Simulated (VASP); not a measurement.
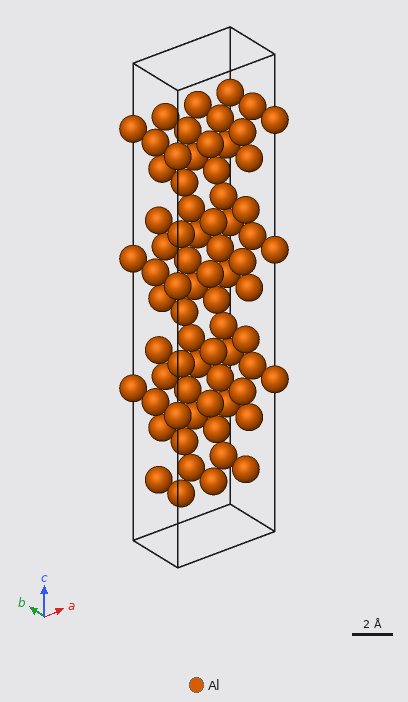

Figure 1. The structure (spheres-only view of the 3 × 2 repeat of the cell, with the vacuum cut short, seen slightly off an axis).

**Workfunction calculation, with input and output: Al (part 1 of 2)**

- system: Al (slab, 9 atoms in the cell)
- method: Kohn-Sham DFT of a periodic cell, LDA, VASP PAW LDA potentials, recommended, no spin polarisation (VASP 6.6.1)

## INCAR
```
SYSTEM = Al
  PREC = Accurate
  ENCUT = 520
  EDIFF = 1E-6
  ISMEAR = 1
  SIGMA = 0.2
  LREAL = .False.
  LASPH = .True.
  NELM = 100
  ALGO = Fast
  ISIF = 2
  LWAVE = .False.
  LCHARG = .True.
  GGA = CA
  LVHAR = .True.
  LVACPOTAV = .True.
  KPAR = 8
```

## KPOINTS
```
Automatic mesh
0
Gamma
  18 18 1
  0 0 0
```

## POSCAR
```
Al                                      
1.0
    2.8178205230      0.0000000000      0.0000000000
    1.4089102615      2.4403041562      0.0000000000
    0.0000000000      0.0000000000     33.4059265818
  Al            
     9
Direct
     0.3333333332999970    0.3333333332999970    0.2243282391763654
     0.6666666667000030    0.6666666667000030    0.2936693521114924
     0.0000000000000000    0.0000000000000000    0.3620982122423662
     0.3333333332999970    0.3333333332999970    0.4311990780587693
     0.6666666667000030    0.6666666667000030    0.5000000000000000
     0.0000000000000000    0.0000000000000000    0.5688009219412306
     0.3333333332999970    0.3333333332999970    0.6379017877576338
     0.6666666667000030    0.6666666667000030    0.7063306478885076
     0.0000000000000000    0.0000000000000000    0.7756717608236346
```

Machine: 8 threads of Intel Xeon (Sapphire Rapids), 256 GiB of memory available, shared host.

Command:
```bash
cat potpaw_LDA.64/Al/POTCAR > POTCAR
mpirun -np 8 vasp_std > vasp.out
```

## OSZICAR
```
N       E                     dE             d eps       ncg     rms          rms(c)
DAV:   1     0.712710060883E+02    0.71271E+02   -0.91849E+03  1340   0.112E+03
DAV:   2    -0.315376399399E+02   -0.10281E+03   -0.98749E+02  1750   0.167E+02
DAV:   3    -0.375669430359E+02   -0.60293E+01   -0.56613E+01  2022   0.357E+01
DAV:   4    -0.378579096217E+02   -0.29097E+00   -0.25802E+00  2108   0.751E+00
DAV:   5    -0.378834706077E+02   -0.25561E-01   -0.24367E-01  2098   0.126E+00    0.457E+00
RMM:   6    -0.405446000607E+02   -0.26611E+01   -0.20198E+01  1833   0.698E+00    0.427E+00
RMM:   7    -0.370813886956E+02    0.34632E+01   -0.44851E+00  1691   0.415E+00    0.224E+00
RMM:   8    -0.369393368148E+02    0.14205E+00   -0.75047E-01  1679   0.256E+00    0.843E-01
RMM:   9    -0.369003790070E+02    0.38958E-01   -0.13754E-01  1768   0.131E+00    0.293E-01
RMM:  10    -0.369004288651E+02   -0.49858E-04   -0.55103E-02  1823   0.690E-01    0.187E-01
RMM:  11    -0.369008098549E+02   -0.38099E-03   -0.31359E-02  1733   0.440E-01    0.965E-02
RMM:  12    -0.368990124968E+02    0.17974E-02   -0.70948E-03  1828   0.258E-01    0.456E-02
RMM:  13    -0.368996718747E+02   -0.65938E-03   -0.57035E-03  1799   0.153E-01    0.435E-02
RMM:  14    -0.368997047184E+02   -0.32844E-04   -0.89855E-04  1738   0.775E-02    0.256E-02
RMM:  15    -0.368998118782E+02   -0.10716E-03   -0.11030E-03  1731   0.680E-02    0.211E-02
RMM:  16    -0.368999051431E+02   -0.93265E-04   -0.23349E-04  1591   0.366E-02    0.856E-03
RMM:  17    -0.368999939516E+02   -0.88809E-04   -0.13848E-04  1531   0.199E-02    0.442E-03
RMM:  18    -0.369000723846E+02   -0.78433E-04   -0.78346E-05  1493   0.166E-02    0.708E-03
RMM:  19    -0.369001651374E+02   -0.92753E-04   -0.41483E-05  1336   0.106E-02    0.329E-03
RMM:  20    -0.369001904669E+02   -0.25330E-04   -0.24448E-05  1206   0.660E-03    0.273E-03
RMM:  21    -0.369002125215E+02   -0.22055E-04   -0.22145E-05  1129   0.514E-03    0.961E-04
RMM:  22    -0.369002176788E+02   -0.51573E-05   -0.14101E-05   855   0.334E-03    0.589E-04
RMM:  23    -0.369002198360E+02   -0.21572E-05   -0.13860E-05   688   0.240E-03    0.317E-04
RMM:  24    -0.369002209824E+02   -0.11463E-05   -0.10087E-05   558   0.199E-03    0.359E-04
RMM:  25    -0.369002221154E+02   -0.11330E-05   -0.11017E-05   444   0.178E-03    0.283E-04
RMM:  26    -0.369002229516E+02   -0.83626E-06   -0.83511E-06   354   0.167E-03
   1 F= -.36900223E+02 E0= -.36901604E+02  d E =0.414397E-02
```

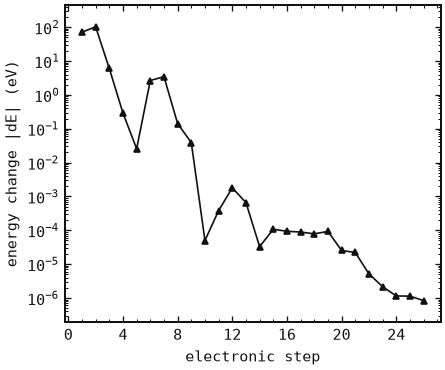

Figure 2. Convergence of the self-consistent field: energy change |dE| against the electronic step. It takes 26 electronic steps. The density is held fixed in the first few steps, and dE rises again when its update begins.

## Parts of OUTCAR
```
SYSTEM = Al
   PREC = Accurate
   ENCUT = 520
   EDIFF = 1E-6
   ISMEAR = 1
   LREAL = .False.
   LASPH = .True.
   NELM = 100
   ISIF = 2
   GGA = CA

 ion  position               nearest neighbor table
   1  0.333  0.333  0.224-   2 2.83   2 2.83   2 2.83
   2  0.667  0.667  0.294-   3 2.81   3 2.81   3 2.81   1 2.83   1 2.83   1 2.83
   3  0.000  0.000  0.362-   2 2.81   2 2.81   2 2.81   4 2.82   4 2.82   4 2.82
   4  0.333  0.333  0.431-   5 2.82   5 2.82   5 2.82   3 2.82   3 2.82   3 2.82
   5  0.667  0.667  0.500-   4 2.82   4 2.82   6 2.82   6 2.82   6 2.82   4 2.82
   6  0.000  0.000  0.569-   5 2.82   5 2.82   5 2.82   7 2.82   7 2.82   7 2.82
   7  0.333  0.333  0.638-   8 2.81   8 2.81   8 2.81   6 2.82   6 2.82   6 2.82
   8  0.667  0.667  0.706-   7 2.81   7 2.81   7 2.81   9 2.83   9 2.83   9 2.83
   9  0.000  0.000  0.776-   8 2.83   8 2.83   8 2.83

  LATTYP: Found a hexagonal cell.
 ALAT       =     2.8178205230
 C/A-ratio  =    11.8552357431

  Lattice vectors:

 A1 = (  -1.4089102615,  -2.4403041562,   0.0000000000)
 A2 = (   2.8178205230,   0.0000000000,   0.0000000000)
 A3 = (   0.0000000000,   0.0000000000,  33.4059265818)

Analysis of symmetry for initial positions (statically):
=====================================================================
 Subroutine PRICEL returns:
 Original cell was already a primitive cell.

 Routine SETGRP: Setting up the symmetry group for a
 hexagonal supercell.

 Subroutine GETGRP returns: Found 12 space group operations
 (whereof  6 operations were pure point group operations)
 out of a pool of 24 trial point group operations.

The static configuration has the point symmetry C_3v.
 The point group associated with its full space group is D_3d.

Analysis of symmetry for dynamics (positions and initial velocities):
=====================================================================
 Subroutine PRICEL returns:
 Original cell was already a primitive cell.

 Routine SETGRP: Setting up the symmetry group for a
 hexagonal supercell.

 Subroutine GETGRP returns: Found 12 space group operations
 (whereof  6 operations were pure point group operations)
 out of a pool of 24 trial point group operations.

The dynamic configuration has the point symmetry C_3v.
 The point group associated with its full space group is D_3d.

 Subroutine INISYM returns: Found 12 space group operations
 (whereof  6 operations are pure point group operations),
 and found     1 'primitive' translations

----------------------------------------------------------------------------------------

                                     Primitive cell

  volume of cell :     229.7105

  direct lattice vectors                    reciprocal lattice vectors
     2.817820523  0.000000000  0.000000000     0.354884206 -0.204892492  0.000000000
     1.408910261  2.440304156  0.000000000     0.000000000  0.409784984  0.000000000
     0.000000000  0.000000000 33.405926582     0.000000000  0.000000000  0.029934808

  length of vectors
     2.817820523  2.817820523 33.405926582     0.409784984  0.409784984  0.029934808

  position of ions in fractional coordinates (direct lattice)
     0.333333333  0.333333333  0.224328239
     0.666666667  0.666666667  0.293669352
     0.000000000  0.000000000  0.362098212
     0.333333333  0.333333333  0.431199078
     0.666666667  0.666666667  0.500000000
     0.000000000  0.000000000  0.568800922
     0.333333333  0.333333333  0.637901788
     0.666666667  0.666666667  0.706330648
     0.000000000  0.000000000  0.775671761

  ion indices of the primitive-cell ions
   primitive index   ion index
                 1           1
                 2           2
                 3           3
                 4           4
                 5           5
                 6           6
                 7           7
                 8           8
                 9           9

----------------------------------------------------------------------------------------

 KPOINTS: Automatic mesh

Automatic generation of k-mesh.
 Grid dimensions read from file:
 generate k-points for:   18   18    1

 Generating k-lattice:

  Cartesian coordinates                     Fractional coordinates (reciprocal lattice)
     0.019715789 -0.011382916  0.000000000     0.055555556  0.000000000  0.000000000
     0.000000000  0.022765832  0.000000000     0.000000000  0.055555556  0.000000000
     0.000000000  0.000000000  0.029934808     0.000000000  0.000000000  1.000000000

  Length of vectors
     0.022765832  0.022765832  0.029934808

  Shift w.r.t. Gamma in fractional coordinates (k-lattice)
     0.000000000  0.000000000  0.000000000

 Subroutine IBZKPT returns following result:
 ===========================================

 Found     37 irreducible k-points:

 Following reciprocal coordinates:
            Coordinates               Weight
  0.000000  0.000000  0.000000      1.000000
  0.055556  0.000000  0.000000      6.000000
  0.111111  0.000000  0.000000      6.000000
  0.166667  0.000000  0.000000      6.000000
  0.222222  0.000000  0.000000      6.000000
  0.277778  0.000000  0.000000      6.000000
  0.333333  0.000000  0.000000      6.000000
  0.388889 -0.000000  0.000000      6.000000
  0.444444  0.000000  0.000000      6.000000
  0.500000  0.000000  0.000000      3.000000
  0.111111  0.055556  0.000000      6.000000
  0.166667  0.055556  0.000000     12.000000
  0.222222  0.055556  0.000000     12.000000
  0.277778  0.055556  0.000000     12.000000
  0.333333  0.055556  0.000000     12.000000
  0.388889  0.055556  0.000000     12.000000
  0.444444  0.055556  0.000000     12.000000
  0.500000  0.055556  0.000000     12.000000
  0.222222  0.111111  0.000000      6.000000
  0.277778  0.111111  0.000000     12.000000
  0.333333  0.111111  0.000000     12.000000
  0.388889  0.111111  0.000000     12.000000
  0.444444  0.111111  0.000000     12.000000
  0.500000  0.111111  0.000000     12.000000
 [... further k-points ...]
```

Timing: the VASP run behind this needed 54 s on 8 MPI ranks of Intel Xeon Platinum 8488C (Sapphire Rapids). The machine was shared with other jobs, which can slow a run.

Refining the calculation:

The output of the VASP run above holds a warning:

```
Your highest band is occupied at some k-points! Unless you are
performing a calculation for an insulator or semiconductor, without
unoccupied bands, you have included TOO FEW BANDS!! Please increase
the parameter NBANDS in file INCAR to ensure that the highest band
is unoccupied at all k-points. It is always recommended to include
a few unoccupied bands to accelerate the convergence of
molecular-dynamics runs (even for insulators or semiconductors),
since the presence of unoccupied bands improves wavefunction
prediction and helps to suppress 'band-crossings'.
```

With 18 bands the highest one wasn't always empty. A run without an empty band can't tell whether further states should be occupied, and if they should, its results are off.

So the calculation was run again with this line in the INCAR, and nothing else changed:

```
NBANDS = 26
```

The warning no longer appears.

|  | first run | second run |
| --- | --- | --- |
| energy per atom, σ → 0 (eV) | -4.1002 | -4.1002 |

Here the values hardly move, which could only be known by checking.

Both runs used VASP 6.6.1, the later one in a build with local bug fixes. The second took 289 s on one core of an Intel Xeon 6975P-C, on a shared host.
